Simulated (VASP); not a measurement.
# Geometry relaxation of InGaAsP (part 6 of 6)

Continued. System: InGaAsP (interface cell, 16 atoms in the cell). Method: Kohn-Sham DFT of a periodic cell, LDA, VASP PAW LDA potentials, recommended, no spin polarisation (VASP 6.6.1); cutoff 220 eV, 3×2×1 k-mesh, Gaussian smearing of 0.05 eV. 

Geometry of the input (Å; fractional positions):
```
4.1204  0.0000  -0.0000
0.0000  5.8271  0.0000
0.0000  0.0000  16.4852
Ga 0.0000  0.0000  0.0000
Ga 0.5000  0.5000  0.1214
Ga 0.0000  0.0000  0.2427
Ga 0.5000  0.5000  0.3641
As 0.0000  0.2500  0.1214
As 0.5000  0.7500  -0.0000
As 0.0000  0.2500  0.3641
As 0.5000  0.7500  0.2427
In 0.0000  0.0000  0.4855
In 0.5000  0.5000  0.6141
In 0.0000  0.0000  0.7427
In 0.5000  0.5000  0.8714
P  0.0000  0.2500  0.6141
P  0.5000  0.7500  0.4855
P  0.0000  0.2500  0.8714
P  0.5000  0.7500  0.7427
```

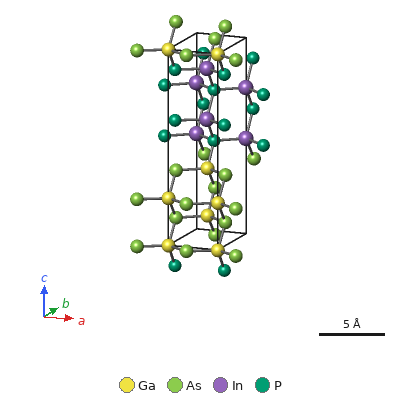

Fig. 1: The geometry at step 16, counting from 0 (ball-and-stick view of the cell of the calculation, seen slightly off an axis; bonded neighbours outside the cell are drawn too).

**Trajectory as extended XYZ, continued**
```
16
Lattice="4.1204 0.0000 0.0000 0.0000 5.8271 0.0000 0.0000 0.0000 15.5734" Properties=species:S:1:pos:R:3:forces:R:3 step=7 energy=-75.99219
Ga    0.0000    0.0120   15.5217    0.0000  -0.0047   0.0234
Ga    2.0602    2.8915    1.8892    0.0000   0.1207  -0.0544
Ga    0.0000    5.8023    3.7561    0.0000   0.1384  -0.0178
Ga    2.0602    2.9187    5.6754    0.0000   0.0318  -0.0174
As    0.0000    1.5011    1.8551    0.0000   0.0800   0.0073
As    2.0602    4.4764    0.0181    0.0000  -0.0330   0.0206
As    0.0000    1.5697    5.6101    0.0000  -0.0120  -0.1015
As    2.0602    4.4206    3.7876    0.0000   0.0512  -0.0765
In    0.0000    5.7678    7.5988    0.0000  -0.0121   0.0620
In    2.0602    2.8857    9.5634    0.0000  -0.0448   0.0310
In    0.0000    5.8071   11.5981    0.0000  -0.0855   0.0194
In    2.0602    2.8594   13.5701    0.0000   0.0233   0.0232
P     0.0000    1.4589    9.5967    0.0000  -0.1636  -0.0133
P     2.0602    4.3116    7.5339    0.0000   0.0055  -0.0118
P     0.0000    1.3905   13.6453    0.0000   0.0398   0.0109
P     2.0602    4.3702   11.5596    0.0000  -0.1350   0.0948
16
Lattice="4.1204 0.0000 0.0000 0.0000 5.8271 0.0000 0.0000 0.0000 15.6024" Properties=species:S:1:pos:R:3:forces:R:3 step=8 energy=-76.00528
Ga    0.0000    0.0121   15.5549    0.0000   0.0438   0.0084
Ga    2.0602    2.9176    1.8847    0.0000  -0.0035  -0.0469
Ga    0.0000    0.0038    3.7507    0.0000  -0.0026  -0.0148
Ga    2.0602    2.9265    5.6707    0.0000   0.0322   0.0061
As    0.0000    1.5102    1.8444    0.0000   0.1994   0.0427
As    2.0602    4.4943    0.0178    0.0000  -0.1228  -0.0195
As    0.0000    1.5717    5.6120    0.0000   0.0411  -0.0510
As    2.0602    4.4321    3.7842    0.0000   0.1265  -0.0292
In    0.0000    5.7689    7.6029    0.0000  -0.0541   0.1113
In    2.0602    2.8667    9.5868    0.0000   0.0216  -0.0165
In    0.0000    5.7883   11.6378    0.0000  -0.0605  -0.0049
In    2.0602    2.8501   13.6153    0.0000   0.0688  -0.0181
P     0.0000    1.4369    9.6275    0.0000  -0.1654  -0.0591
P     2.0602    4.3009    7.5444    0.0000   0.0038   0.0539
P     0.0000    1.3860   13.6820    0.0000   0.0175  -0.0450
P     2.0602    4.3504   11.5921    0.0000  -0.1457   0.0827
16
Lattice="4.1204 0.0000 0.0000 0.0000 5.8271 0.0000 0.0000 0.0000 15.5824" Properties=species:S:1:pos:R:3:forces:R:3 step=9 energy=-76.01520
Ga    0.0000    0.0153   15.5366    0.0000   0.0407   0.0307
Ga    2.0602    2.9247    1.8767    0.0000   0.0049   0.0153
Ga    0.0000    0.0116    3.7413    0.0000   0.0059  -0.0323
Ga    2.0602    2.9310    5.6596    0.0000   0.0333  -0.0120
As    0.0000    1.5269    1.8410    0.0000   0.1098   0.0166
As    2.0602    4.4906    0.0162    0.0000  -0.0070  -0.0134
As    0.0000    1.5752    5.5988    0.0000   0.0215   0.0392
As    2.0602    4.4444    3.7744    0.0000   0.0830  -0.0122
In    0.0000    5.7654    7.5982    0.0000  -0.0525  -0.0113
In    2.0602    2.8629    9.5749    0.0000  -0.0686  -0.0064
In    0.0000    5.7787   11.6276    0.0000  -0.0814   0.0023
In    2.0602    2.8523   13.6021    0.0000  -0.0462   0.0026
P     0.0000    1.4189    9.6146    0.0000  -0.0289  -0.0009
P     2.0602    4.2981    7.5375    0.0000   0.0094   0.0310
P     0.0000    1.3860   13.6644    0.0000   0.0171  -0.0499
P     2.0602    4.3345   11.5861    0.0000  -0.0411   0.0007
16
Lattice="4.1204 0.0000 0.0000 0.0000 5.8271 0.0000 0.0000 0.0000 15.5717" Properties=species:S:1:pos:R:3:forces:R:3 step=10 energy=-76.01657
Ga    0.0000    0.0169   15.5270    0.0000   0.0386   0.0422
Ga    2.0602    2.9285    1.8725    0.0000   0.0072   0.0502
Ga    0.0000    0.0157    3.7363    0.0000   0.0086  -0.0412
Ga    2.0602    2.9334    5.6537    0.0000   0.0329  -0.0208
As    0.0000    1.5358    1.8393    0.0000   0.0623   0.0032
As    2.0602    4.4887    0.0154    0.0000   0.0561  -0.0105
As    0.0000    1.5771    5.5918    0.0000   0.0122   0.0868
As    2.0602    4.4509    3.7691    0.0000   0.0600  -0.0031
In    0.0000    5.7635    7.5956    0.0000  -0.0535  -0.0782
In    2.0602    2.8609    9.5686    0.0000  -0.1161  -0.0011
In    0.0000    5.7736   11.6221    0.0000  -0.0918   0.0059
In    2.0602    2.8535   13.5951    0.0000  -0.1096   0.0150
P     0.0000    1.4094    9.6077    0.0000   0.0459   0.0320
P     2.0602    4.2967    7.5339    0.0000   0.0129   0.0187
P     0.0000    1.3860   13.6551    0.0000   0.0170  -0.0530
P     2.0602    4.3261   11.5830    0.0000   0.0173  -0.0463
16
Lattice="4.1204 0.0000 0.0000 0.0000 5.8271 0.0000 0.0000 0.0000 15.6075" Properties=species:S:1:pos:R:3:forces:R:3 step=11 energy=-76.02143
Ga    0.0000    0.0226   15.5675    0.0000   0.0743   0.0098
Ga    2.0602    2.9350    1.8761    0.0000   0.0858   0.0635
Ga    0.0000    0.0230    3.7378    0.0000   0.0912  -0.0105
Ga    2.0602    2.9397    5.6619    0.0000   0.0618  -0.0070
As    0.0000    1.5547    1.8429    0.0000  -0.0522  -0.0041
As    2.0602    4.4900    0.0134    0.0000   0.0685  -0.0011
As    0.0000    1.5810    5.6064    0.0000  -0.0288   0.0610
As    2.0602    4.4658    3.7733    0.0000  -0.0266   0.0114
In    0.0000    5.7564    7.6112    0.0000   0.0133  -0.0731
In    2.0602    2.8485    9.5908    0.0000  -0.0769   0.0023
In    0.0000    5.7583   11.6533    0.0000  -0.0291  -0.0119
In    2.0602    2.8468   13.6311    0.0000  -0.0642   0.0035
P     0.0000    1.3980    9.6318    0.0000   0.0153   0.0417
P     2.0602    4.2954    7.5551    0.0000  -0.0535  -0.0005
P     0.0000    1.3873   13.6823    0.0000  -0.0757  -0.0102
P     2.0602    4.3141   11.6135    0.0000  -0.0032  -0.0749
16
Lattice="4.1204 0.0000 0.0000 0.0000 5.8271 0.0000 0.0000 0.0000 15.6056" Properties=species:S:1:pos:R:3:forces:R:3 step=12 energy=-76.02135
Ga    0.0000    0.0223   15.5653    0.0000   0.0735   0.0121
Ga    2.0602    2.9346    1.8759    0.0000   0.0825   0.0626
Ga    0.0000    0.0226    3.7378    0.0000   0.0877  -0.0130
Ga    2.0602    2.9394    5.6614    0.0000   0.0615  -0.0088
As    0.0000    1.5537    1.8427    0.0000  -0.0456  -0.0038
As    2.0602    4.4899    0.0135    0.0000   0.0684  -0.0015
As    0.0000    1.5808    5.6056    0.0000  -0.0259   0.0621
As    2.0602    4.4650    3.7731    0.0000  -0.0215   0.0106
In    0.0000    5.7567    7.6104    0.0000   0.0076  -0.0748
In    2.0602    2.8492    9.5896    0.0000  -0.0823   0.0021
In    0.0000    5.7591   11.6516    0.0000  -0.0367  -0.0091
In    2.0602    2.8472   13.6292    0.0000  -0.0687   0.0067
P     0.0000    1.3986    9.6305    0.0000   0.0187   0.0408
P     2.0602    4.2954    7.5539    0.0000  -0.0488  -0.0002
P     0.0000    1.3872   13.6808    0.0000  -0.0700  -0.0120
P     2.0602    4.3147   11.6118    0.0000  -0.0005  -0.0735
16
Lattice="4.1204 0.0000 0.0000 0.0000 5.8271 0.0000 0.0000 0.0000 15.5856" Properties=species:S:1:pos:R:3:forces:R:3 step=13 energy=-76.02687
Ga    0.0000    0.0318   15.5495    0.0000   0.0100  -0.0155
Ga    2.0602    2.9454    1.8779    0.0000   0.0570   0.0133
Ga    0.0000    0.0342    3.7273    0.0000   0.0531   0.0402
Ga    2.0602    2.9483    5.6503    0.0000  -0.0055   0.0094
As    0.0000    1.5627    1.8397    0.0000  -0.0004  -0.0005
As    2.0602    4.4961    0.0120    0.0000   0.0528  -0.0091
As    0.0000    1.5813    5.6044    0.0000   0.0344  -0.0123
As    2.0602    4.4733    3.7661    0.0000   0.0165   0.0313
In    0.0000    5.7526    7.5935    0.0000  -0.0029   0.0155
In    2.0602    2.8346    9.5777    0.0000  -0.0377  -0.0111
In    0.0000    5.7461   11.6389    0.0000  -0.0267  -0.0315
In    2.0602    2.8374   13.6154    0.0000   0.0021  -0.0137
P     0.0000    1.3924    9.6227    0.0000  -0.0330  -0.0036
P     2.0602    4.2908    7.5468    0.0000  -0.0311   0.0123
P     0.0000    1.3827   13.6596    0.0000  -0.0648   0.0072
P     2.0602    4.3067   11.5938    0.0000  -0.0236  -0.0320
16
Lattice="4.1204 0.0000 0.0000 0.0000 5.8271 0.0000 0.0000 0.0000 15.5670" Properties=species:S:1:pos:R:3:forces:R:3 step=14 energy=-76.02739
Ga    0.0000    0.0406   15.5347    0.0000  -0.0488  -0.0404
Ga    2.0602    2.9553    1.8797    0.0000   0.0325  -0.0346
Ga    0.0000    0.0450    3.7176    0.0000   0.0203   0.0898
Ga    2.0602    2.9567    5.6399    0.0000  -0.0669   0.0252
As    0.0000    1.5711    1.8369    0.0000   0.0441   0.0021
As    2.0602    4.5019    0.0106    0.0000   0.0388  -0.0161
As    0.0000    1.5819    5.6033    0.0000   0.0925  -0.0833
As    2.0602    4.4810    3.7597    0.0000   0.0540   0.0515
In    0.0000    5.7487    7.5779    0.0000  -0.0160   0.0991
In    2.0602    2.8211    9.5666    0.0000   0.0024  -0.0230
In    0.0000    5.7341   11.6271    0.0000  -0.0204  -0.0502
In    2.0602    2.8283   13.6026    0.0000   0.0673  -0.0312
P     0.0000    1.3867    9.6155    0.0000  -0.0810  -0.0438
P     2.0602    4.2865    7.5401    0.0000  -0.0140   0.0247
P     0.0000    1.3784   13.6398    0.0000  -0.0596   0.0239
P     2.0602    4.2993   11.5770    0.0000  -0.0451   0.0062
16
Lattice="4.1204 0.0000 0.0000 0.0000 5.8271 0.0000 0.0000 0.0000 15.5737" Properties=species:S:1:pos:R:3:forces:R:3 step=15 energy=-76.02773
Ga    0.0000    0.0374   15.5400    0.0000  -0.0261  -0.0307
Ga    2.0602    2.9517    1.8790    0.0000   0.0426  -0.0165
Ga    0.0000    0.0411    3.7211    0.0000   0.0335   0.0711
Ga    2.0602    2.9537    5.6437    0.0000  -0.0435   0.0189
As    0.0000    1.5681    1.8379    0.0000   0.0281   0.0012
As    2.0602    4.4998    0.0111    0.0000   0.0441  -0.0135
As    0.0000    1.5817    5.6037    0.0000   0.0714  -0.0574
As    2.0602    4.4782    3.7620    0.0000   0.0405   0.0440
In    0.0000    5.7501    7.5835    0.0000  -0.0115   0.0675
In    2.0602    2.8260    9.5706    0.0000  -0.0141  -0.0185
In    0.0000    5.7384   11.6314    0.0000  -0.0243  -0.0432
In    2.0602    2.8315   13.6072    0.0000   0.0422  -0.0242
P     0.0000    1.3888    9.6181    0.0000  -0.0637  -0.0292
P     2.0602    4.2880    7.5425    0.0000  -0.0202   0.0202
P     0.0000    1.3800   13.6470    0.0000  -0.0615   0.0179
P     2.0602    4.3020   11.5831    0.0000  -0.0375  -0.0076
16
Lattice="4.1204 0.0000 0.0000 0.0000 5.8271 0.0000 0.0000 0.0000 15.5600" Properties=species:S:1:pos:R:3:forces:R:3 step=16 energy=-76.03050
Ga    0.0000    0.0414   15.5264    0.0000  -0.0357   0.0103
Ga    2.0602    2.9625    1.8788    0.0000   0.0233  -0.0294
Ga    0.0000    0.0517    3.7202    0.0000  -0.0005   0.0408
Ga    2.0602    2.9558    5.6378    0.0000  -0.0262   0.0130
As    0.0000    1.5764    1.8359    0.0000   0.0299  -0.0059
As    2.0602    4.5077    0.0089    0.0000   0.0011  -0.0168
As    0.0000    1.5883    5.5977    0.0000   0.0397   0.0063
As    2.0602    4.4872    3.7611    0.0000   0.0455   0.0495
In    0.0000    5.7464    7.5781    0.0000  -0.0109   0.0150
In    2.0602    2.8152    9.5607    0.0000  -0.0104  -0.0127
In    0.0000    5.7278   11.6188    0.0000  -0.0175  -0.0182
In    2.0602    2.8288   13.5956    0.0000   0.0226  -0.0005
P     0.0000    1.3792    9.6100    0.0000  -0.0311  -0.0211
P     2.0602    4.2832    7.5393    0.0000  -0.0004   0.0063
P     0.0000    1.3716   13.6340    0.0000   0.0042  -0.0292
P     2.0602    4.2935   11.5701    0.0000  -0.0336  -0.0075
16
Lattice="4.1204 0.0000 0.0000 0.0000 5.8271 0.0000 0.0000 0.0000 15.5526" Properties=species:S:1:pos:R:3:forces:R:3 step=17 energy=-76.03088
Ga    0.0000    0.0435   15.5190    0.0000  -0.0415   0.0334
Ga    2.0602    2.9683    1.8787    0.0000   0.0123  -0.0363
Ga    0.0000    0.0574    3.7198    0.0000  -0.0197   0.0237
Ga    2.0602    2.9570    5.6346    0.0000  -0.0168   0.0096
As    0.0000    1.5809    1.8349    0.0000   0.0306  -0.0098
As    2.0602    4.5120    0.0078    0.0000  -0.0224  -0.0184
As    0.0000    1.5918    5.5945    0.0000   0.0229   0.0407
As    2.0602    4.4920    3.7606    0.0000   0.0478   0.0525
In    0.0000    5.7443    7.5751    0.0000  -0.0104  -0.0147
In    2.0602    2.8093    9.5554    0.0000  -0.0067  -0.0092
In    0.0000    5.7220   11.6120    0.0000  -0.0120  -0.0037
In    2.0602    2.8273   13.5892    0.0000   0.0119   0.0127
P     0.0000    1.3740    9.6057    0.0000  -0.0136  -0.0166
P     2.0602    4.2806    7.5375    0.0000   0.0097  -0.0015
P     0.0000    1.3671   13.6270    0.0000   0.0396  -0.0550
P     2.0602    4.2888   11.5631    0.0000  -0.0318  -0.0075
16
Lattice="4.1204 0.0000 0.0000 0.0000 5.8271 0.0000 0.0000 0.0000 15.5843" Properties=species:S:1:pos:R:3:forces:R:3 step=18 energy=-76.03289
Ga    0.0000    0.0442   15.5524    0.0000   0.0177   0.0173
Ga    2.0602    2.9767    1.8816    0.0000   0.0346  -0.0114
Ga    0.0000    0.0639    3.7304    0.0000   0.0155  -0.0005
Ga    2.0602    2.9576    5.6459    0.0000   0.0317   0.0147
As    0.0000    1.5886    1.8379    0.0000  -0.0105   0.0008
As    2.0602    4.5164    0.0052    0.0000  -0.0599  -0.0101
As    0.0000    1.5978    5.6073    0.0000  -0.0327   0.0583
As    2.0602    4.5010    3.7729    0.0000  -0.0052   0.0231
In    0.0000    5.7411    7.5906    0.0000   0.0137  -0.0377
In    2.0602    2.8012    9.5734    0.0000   0.0147  -0.0064
In    0.0000    5.7138   11.6339    0.0000   0.0147   0.0050
In    2.0602    2.8259   13.6179    0.0000   0.0113   0.0079
P     0.0000    1.3665    9.6247    0.0000  -0.0177  -0.0091
P     2.0602    4.2777    7.5553    0.0000  -0.0088  -0.0147
P     0.0000    1.3632   13.6512    0.0000   0.0227  -0.0338
P     2.0602    4.2811   11.5843    0.0000  -0.0419  -0.0033
16
Lattice="4.1204 0.0000 0.0000 0.0000 5.8271 0.0000 0.0000 0.0000 15.5803" Properties=species:S:1:pos:R:3:forces:R:3 step=19 energy=-76.03283
Ga    0.0000    0.0441   15.5483    0.0000   0.0107   0.0198
Ga    2.0602    2.9757    1.8812    0.0000   0.0321  -0.0144
Ga    0.0000    0.0631    3.7291    0.0000   0.0115   0.0026
Ga    2.0602    2.9575    5.6445    0.0000   0.0259   0.0137
As    0.0000    1.5876    1.8375    0.0000  -0.0054  -0.0005
As    2.0602    4.5159    0.0056    0.0000  -0.0550  -0.0110
As    0.0000    1.5970    5.6057    0.0000  -0.0257   0.0559
As    2.0602    4.4999    3.7714    0.0000   0.0013   0.0266
In    0.0000    5.7415    7.5887    0.0000   0.0092  -0.0354
In    2.0602    2.8022    9.5712    0.0000   0.0093  -0.0076
In    0.0000    5.7148   11.6312    0.0000   0.0087   0.0032
In    2.0602    2.8261   13.6143    0.0000   0.0106   0.0096
P     0.0000    1.3674    9.6223    0.0000  -0.0153  -0.0101
P     2.0602    4.2780    7.5531    0.0000  -0.0053  -0.0138
P     0.0000    1.3637   13.6482    0.0000   0.0261  -0.0354
P     2.0602    4.2820   11.5817    0.0000  -0.0387  -0.0032
16
Lattice="4.1204 0.0000 0.0000 0.0000 5.8271 0.0000 0.0000 0.0000 15.5814" Properties=species:S:1:pos:R:3:forces:R:3 step=20 energy=-76.03284
Ga    0.0000    0.0441   15.5494    0.0000   0.0112   0.0171
Ga    2.0602    2.9760    1.8813    0.0000   0.0280  -0.0128
Ga    0.0000    0.0633    3.7294    0.0000   0.0085  -0.0002
Ga    2.0602    2.9575    5.6449    0.0000   0.0257   0.0142
As    0.0000    1.5879    1.8376    0.0000  -0.0073   0.0000
As    2.0602    4.5160    0.0055    0.0000  -0.0569  -0.0105
As    0.0000    1.5972    5.6062    0.0000  -0.0281   0.0565
As    2.0602    4.5002    3.7718    0.0000  -0.0010   0.0257
In    0.0000    5.7414    7.5893    0.0000   0.0131  -0.0363
In    2.0602    2.8020    9.5718    0.0000   0.0161  -0.0059
In    0.0000    5.7145   11.6319    0.0000   0.0157   0.0055
In    2.0602    2.8260   13.6153    0.0000   0.0117   0.0082
P     0.0000    1.3671    9.6230    0.0000  -0.0159  -0.0097
P     2.0602    4.2779    7.5537    0.0000  -0.0064  -0.0141
P     0.0000    1.3636   13.6491    0.0000   0.0252  -0.0346
P     2.0602    4.2817   11.5824    0.0000  -0.0395  -0.0030
16
Lattice="4.1204 0.0000 0.0000 0.0000 5.8271 0.0000 0.0000 0.0000 15.5821" Properties=species:S:1:pos:R:3:forces:R:3 step=21 energy=-76.03285
Ga    0.0000    0.0441   15.5502    0.0000   0.0126   0.0169
Ga    2.0602    2.9761    1.8814    0.0000   0.0292  -0.0124
Ga    0.0000    0.0635    3.7297    0.0000   0.0098  -0.0005
Ga    2.0602    2.9576    5.6452    0.0000   0.0270   0.0143
As    0.0000    1.5881    1.8377    0.0000  -0.0081   0.0002
As    2.0602    4.5161    0.0054    0.0000  -0.0575  -0.0104
As    0.0000    1.5974    5.6065    0.0000  -0.0292   0.0569
As    2.0602    4.5004    3.7721    0.0000  -0.0020   0.0251
In    0.0000    5.7413    7.5896    0.0000   0.0132  -0.0368
In    2.0602    2.8018    9.5722    0.0000   0.0157  -0.0060
In    0.0000    5.7143   11.6324    0.0000   0.0155   0.0055
In    2.0602    2.8260   13.6159    0.0000   0.0116   0.0082
P     0.0000    1.3670    9.6234    0.0000  -0.0160  -0.0096
P     2.0602    4.2779    7.5541    0.0000  -0.0068  -0.0144
P     0.0000    1.3635   13.6496    0.0000   0.0249  -0.0342
P     2.0602    4.2816   11.5829    0.0000  -0.0398  -0.0029
16
Lattice="4.1204 0.0000 0.0000 0.0000 5.8271 0.0000 0.0000 0.0000 15.5853" Properties=species:S:1:pos:R:3:forces:R:3 step=22 energy=-76.03347
Ga    0.0000    0.0449   15.5545    0.0000   0.0128  -0.0085
Ga    2.0602    2.9789    1.8810    0.0000   0.0158   0.0078
Ga    0.0000    0.0649    3.7308    0.0000   0.0169   0.0081
Ga    2.0602    2.9591    5.6470    0.0000   0.0063   0.0111
As    0.0000    1.5887    1.8379    0.0000  -0.0007   0.0081
As    2.0602    4.5137    0.0045    0.0000  -0.0197  -0.0073
As    0.0000    1.5967    5.6108    0.0000  -0.0075   0.0197
As    2.0602    4.5016    3.7748    0.0000  -0.0054   0.0049
In    0.0000    5.7415    7.5892    0.0000  -0.0065  -0.0104
In    2.0602    2.8014    9.5736    0.0000  -0.0015  -0.0108
In    0.0000    5.7139   11.6348    0.0000  -0.0032  -0.0036
In    2.0602    2.8264   13.6193    0.0000  -0.0036  -0.0049
P     0.0000    1.3650    9.6248    0.0000  -0.0078  -0.0122
P     2.0602    4.2771    7.5552    0.0000   0.0064  -0.0038
P     0.0000    1.3642   13.6501    0.0000   0.0086  -0.0002
P     2.0602    4.2783   11.5848    0.0000  -0.0108   0.0021
16
Lattice="4.1204 0.0000 0.0000 0.0000 5.8271 0.0000 0.0000 0.0000 15.5865" Properties=species:S:1:pos:R:3:forces:R:3 step=23 energy=-76.03354
Ga    0.0000    0.0451   15.5561    0.0000   0.0119  -0.0194
Ga    2.0602    2.9799    1.8809    0.0000   0.0081   0.0158
Ga    0.0000    0.0655    3.7313    0.0000   0.0176   0.0104
Ga    2.0602    2.9596    5.6477    0.0000  -0.0026   0.0093
As    0.0000    1.5890    1.8380    0.0000   0.0024   0.0109
As    2.0602    4.5129    0.0042    0.0000  -0.0059  -0.0064
As    0.0000    1.5964    5.6124    0.0000   0.0008   0.0061
As    2.0602    4.5020    3.7758    0.0000  -0.0063  -0.0024
In    0.0000    5.7416    7.5891    0.0000  -0.0134   0.0022
In    2.0602    2.8013    9.5741    0.0000  -0.0057  -0.0113
In    0.0000    5.7138   11.6357    0.0000  -0.0078  -0.0067
In    2.0602    2.8266   13.6205    0.0000  -0.0095  -0.0114
P     0.0000    1.3643    9.6253    0.0000  -0.0045  -0.0133
P     2.0602    4.2768    7.5556    0.0000   0.0116   0.0002
P     0.0000    1.3645   13.6502    0.0000   0.0030   0.0122
P     2.0602    4.2771   11.5855    0.0000   0.0002   0.0038
16
Lattice="4.1204 0.0000 0.0000 0.0000 5.8271 0.0000 0.0000 0.0000 15.5849" Properties=species:S:1:pos:R:3:forces:R:3 step=24 energy=-76.03367
Ga    0.0000    0.0460   15.5537    0.0000  -0.0004  -0.0030
Ga    2.0602    2.9809    1.8814    0.0000   0.0001   0.0075
Ga    0.0000    0.0667    3.7316    0.0000   0.0049   0.0071
Ga    2.0602    2.9598    5.6478    0.0000  -0.0042   0.0035
As    0.0000    1.5893    1.8385    0.0000   0.0042   0.0036
As    2.0602    4.5121    0.0036    0.0000   0.0039  -0.0052
As    0.0000    1.5964    5.6128    0.0000   0.0059   0.0057
As    2.0602    4.5019    3.7757    0.0000   0.0033   0.0035
In    0.0000    5.7409    7.5881    0.0000  -0.0071  -0.0023
In    2.0602    2.8009    9.5725    0.0000  -0.0051  -0.0050
In    0.0000    5.7133   11.6342    0.0000  -0.0030  -0.0005
In    2.0602    2.8261   13.6186    0.0000  -0.0052  -0.0012
P     0.0000    1.3637    9.6234    0.0000  -0.0028  -0.0067
P     2.0602    4.2773    7.5548    0.0000   0.0055   0.0018
P     0.0000    1.3648   13.6491    0.0000   0.0000  -0.0042
P     2.0602    4.2766   11.5844    0.0000   0.0000  -0.0046
```

The LDA cell relaxation behind this (16 atoms in its input) took 2.3 min (wall time) on 8 MPI ranks of Intel Xeon Platinum 8559C (Emerald Rapids). The command was `mpirun -np 8 vasp_std > vasp.out`. The host was shared with other jobs.

Follow-up:

There is a fault in the input of the VASP run above. ENCUT = 220 eV lies below the default cutoff (ENMAX) of the Ga_d potential. An incomplete basis shows most in the stress, where it acts as a false pressure (Pulay stress), and so also in a relaxed cell. The usual choice for stresses is about 1.3 times the largest ENMAX.

The run was repeated with this line in the INCAR, and nothing else changed:

```
ENCUT = 380
```

|  | first run | second run |
| --- | --- | --- |
| relaxed volume per atom (Å³) | 23.39 | 24.06 |
| relaxed length of the third cell vector (Å) | 15.585 | 16.034 |

With the change the relaxed volume per atom grows by 0.67 Å³ (2.9 %). As far as this setting goes, the second run's values are the better ones. The other settings and the input cell are as before, and weren't tested. The table's cell vectors are those of the input file, which needn't be the axes named or drawn above. Both runs hold part of the cell fixed (LATTICE_CONSTRAINTS).

Both runs used VASP 6.6.1, the later one in a build with local bug fixes that don't change this comparison. The second took 36 min on one core of an Intel Xeon 6975P-C, on a shared host.
